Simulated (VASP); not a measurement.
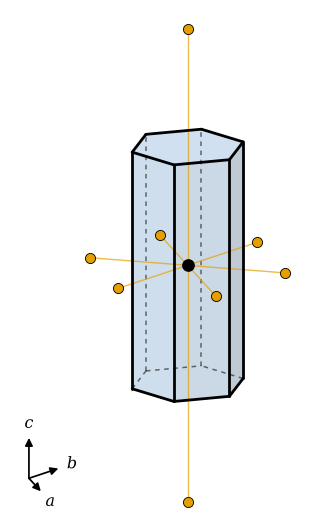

For C, the end point of a relaxation with VASP Kohn-Sham DFT of a periodic cell, LDA, VASP PAW LDA potentials, recommended (VASP): the Wigner–Seitz cell of the crystal's lattice, with lines to the lattice points that define its faces. All values are computed from the atomic coordinates in the standard setting (tolerance 0.002 Å).

a = 2.439 Å, b = 2.439 Å, c = 6.081 Å, α = 90.00°, β = 90.00°, γ = 120.00°; space group P6_3/mmc, No. 194.

Q: What is the cell's combinatorial type?

A: A hexagonal prism: 8 faces (6 with 4 edges, 2 with 6 edges), 18 edges, 12 vertices. Its volume is that of the primitive cell, 31.3 Å³.

Q: Which lattice vectors do the faces bisect?

A:
| example | length (Å) | faces | edges of each | area (Å²) |
| --- | --- | --- | --- | --- |
| a + b | 2.44 | 6 | 4 | 8.6 |
| c | 6.08 | 2 | 6 | 5.2 |

Cost: the LDA cell relaxation behind this (4 atoms in its input) took 15 s of wall time on one MPI rank of Intel Xeon 6975P-C (Granite Rapids). Command: `mpirun -np 1 vasp_std > vasp.out`. The host was shared with other jobs.

A second look at the settings:

A setting needs another look in the VASP run above. ENCUT = 350 eV lies below the default cutoff (ENMAX) of the C potential. An incomplete basis shows most in the stress, where it acts as a false pressure (Pulay stress), and so also in a relaxed cell. The usual choice for stresses is about 1.3 times the largest ENMAX.

The run was repeated with this line in the INCAR, all else as before:

```
ENCUT = 520
```

|  | first run | second run |
| --- | --- | --- |
| relaxed volume per atom (Å³) | 7.83 | 8.57 |
| relaxed length of the first cell vector (Å) | 2.439 | 2.448 |
| relaxed length of the third cell vector (Å) | 6.081 | 6.605 |

With the change the relaxed volume per atom grows by 0.74 Å³ (9.5 %). As far as this setting goes, the second run's values are the better ones. The other settings and the input cell are as before, and weren't tested.

Both runs used VASP 6.6.1, the later one in a build with local bug fixes that don't change this comparison. The second took 13 s on one core of an Intel Xeon 6975P-C, on a shared host.
